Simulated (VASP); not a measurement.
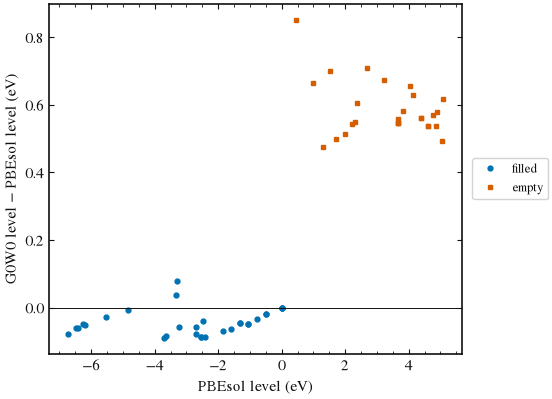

Change of each level from PBEsol to G0W0 against its PBEsol energy, both sets counted from their own valence top. Levels over 8 eV under the top or 5 eV above the conduction bottom aren't drawn.

System: zincblende GaAs, space group F-43m (No. 216), 2 atoms in the primitive cell; cubic a = 5.654 Å. Starting point: PBEsol, VASP PAW PBE potentials, release 64 (Ga_d_GW, As_GW), no spin polarisation, no spin-orbit coupling, 5×5×5 k mesh, 450 eV cutoff, Gaussian smearing of 0.01 eV (VASP). Many-body step: G0W0 with cutoff of the response function 230 eV, empty bands 220, GW iterations 1 and frequency points 50.

Q: What does G0W0 do to the gap?

A: Over the k points that were corrected, the smallest gap goes from 0.44 eV in PBEsol (direct at Γ) to 1.29 eV in G0W0 (direct at Γ), a change of +0.85 eV (+193 %).

Q: Is the valence band stretched or squeezed?

A: Down to 6.7 eV under the top, the filled levels keep their depth under the top to within 0.09 eV.

Q: Is the correction a rigid shift of the empty levels?

A: Counted from the valence top, the lowest empty level moves by +0.85 eV at Γ, +0.70 eV at (0.20, 0.00, 0.00) and +0.66 eV at (0.40, 0.00, 0.00); over the 10 points that were corrected the shifts run from +0.48 to +0.85 eV: a spread of 0.37 eV on a mean of 0.62 eV, so one scissor shift doesn't describe this level. The top filled level also moves against the valence top, by −0.09 eV at (0.40, 0.40, 0.00).

| k point | PBEsol direct gap (eV) | G0W0 direct gap (eV) |
| --- | --- | --- |
| Γ | 0.44 | 1.29 |
| (0.20, 0.00, 0.00) | 2.02 | 2.74 |
| (0.40, 0.00, 0.00) | 2.07 | 2.78 |

Bands, screening cutoff and mesh are small and nothing is extrapolated, so the quasiparticle values aren't converged. The PAW data sets were made with another functional. Spin-orbit coupling is left out, which matters for As.

The VASP run behind this (2 atoms in its input) took 1.7 min of wall time on 8 MPI ranks of Intel Xeon Platinum 8488C (Sapphire Rapids). Launch command: `mpirun -np 8 vasp_std > vasp.out`. The host was shared with other jobs.

Checking the settings:

There is a warning in the output of the VASP run above:

```
Automatic setting of frequency mesh for GW failed. Frequency mesh
properly not suitable for determining QP energies. Consider
increasing number of kpoints.
```

The frequency grid, with NOMEGA = 50 and OMEGAMAX left to VASP, is too coarse for a Kohn–Sham gap of 0.44 eV. The warning speaks of k-points, but it appears when OMEGAMAX/NOMEGA is more than about half the Kohn–Sham gap, and a denser frequency grid ends it on the same k mesh.

The run was repeated with these lines in the INCAR, and nothing else changed:

```
NOMEGA = 160
OMEGAMAX = 30
```

The warning no longer appears. A third run, with NOMEGA = 256, tests whether that is enough.

|  | first run | second run | third run |
| --- | --- | --- | --- |
| quasiparticle gap (eV) | 1.29 | 1.31 | 1.29 |

Here the coarse grid did little harm: the three gaps lie within 0.02 eV. That could only be known by checking. The k mesh, the bands and the response cutoff are unchanged, so this says nothing about their convergence.

All runs used VASP 6.6.1, the later ones in a build with local bug fixes that don't change this comparison. The second took 19 min on one core of an Intel Xeon Platinum 8375C, on a shared host.
